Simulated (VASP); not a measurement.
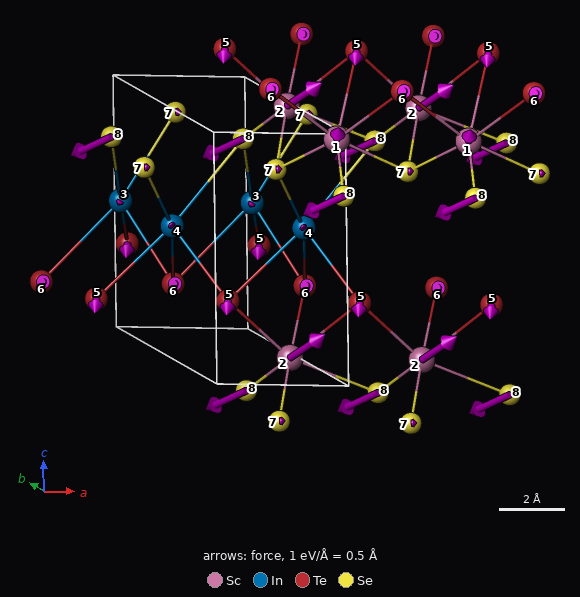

Starting geometry of crystalline ScInTeSe (a generated structure, set up in P1) with the computed forces as purple arrows. Style: ball-and-stick. Shown: the cell of the calculation, repeated 2 × 1 × 1 with one cell outlined, slightly off an axis.

The run lets cell and atoms move.

Computed with Kohn-Sham DFT of a periodic cell, PBE, VASP PAW PBE potentials, recommended (VASP).

The input:
```
PREC = Normal
ENCUT = 520
EDIFF = 1E-5
ISMEAR = 0
SIGMA = 0.15
LREAL = Auto
LASPH = T
NELM = 80
ALGO = Fast
ISIF = 3
LWAVE = F
LCHARG = F
GGA = PE
IBRION = 2
NSW = 110
EDIFFG = -0.03
ISYM = 0
KPAR = 4
```

Command:
```bash
cat potpaw_PBE.64/Sc_sv/POTCAR potpaw_PBE.64/In_d/POTCAR potpaw_PBE.64/Te/POTCAR potpaw_PBE.64/Se/POTCAR > POTCAR
mpirun -np 4 vasp_std > vasp.out
```

### What follows when this structure is relaxed?

It isn't relaxed: the largest force vector, on Se8, is 3.86 eV/Å. The final displacements follow the starting forces only in part (cosine between the two patterns 0.64). The atom that moves furthest relative to the cell is Se8 (0.32 Å roughly along [−3 1 0]). Largest moves by element: Se 0.32 Å, Sc 0.31 Å, Te 0.27 Å, In 0.23 Å. Cell: a 4.149 → 4.094 Å (−1.3 %), b 8.125 → 8.162 Å (+0.4 %), c 8.036 → 8.128 Å (+1.2 %), α 88.1° → 89.7°, β 90.0° → 90.6°, γ 120.4° → 119.9°. Volume +0.8 %. Near-neighbour distances that change, for instance: Sc2–Se8 2.276 → 2.709 Å, Sc2–Se8 (another image) 3.105 → 2.724 Å, Sc1–Te5 3.310 → 2.999 Å, Sc1–Te6 3.281 → 2.983 Å. Among the angles between lasting bonds that change: Te5–Sc1–Se8 155.2° → 169.2°, Te6–Sc1–Se8 74.4° → 86.6°, Te5–Sc2–Se8 159.4° → 171.5°. The space group stays P1 (No. 1). After 53 geometry steps the energy has fallen by 150 meV per atom. Largest force component: 2.9 eV/Å at the start, 0.025 eV/Å at the end. The pressure goes from 1.79 to −0.04 GPa.

Limits of the set-up: layers or molecules are held without a dispersion correction, so any spacing between them is unreliable.

The PBE cell relaxation behind this (8 atoms in its input) needed 50 min on 4 MPI ranks of Intel Xeon Platinum 8559C (Emerald Rapids). The host was shared with other jobs.

Refining the calculation:

The output of the VASP run above holds a warning:

```
You have a (more or less) 'small supercell' and for smaller cells
it is recommended to use the reciprocal-space projection scheme!
The real-space optimization is not efficient for small cells and it
is also less accurate ...
Therefore, set LREAL=.FALSE. in the INCAR file.
```

LREAL = Auto evaluates the projectors on a real-space grid. That approximation is meant to save time in large cells, and LREAL = .FALSE. avoids its error.

The run was repeated with this line in the INCAR, and nothing else changed:

```
LREAL = .FALSE.
```

The warning no longer appears.

|  | first run | second run |
| --- | --- | --- |
| relaxed length of the first cell vector (Å) | 4.094 | 4.092 |
| relaxed length of the second cell vector (Å) | 8.162 | 8.167 |
| relaxed length of the third cell vector (Å) | 8.128 | 8.133 |

Here the values hardly move, which could only be known by checking.

Both runs used VASP 6.6.1, the later one in a build with local bug fixes. The second took 129 min on one core of an Intel Xeon 6975P-C, on a shared host.
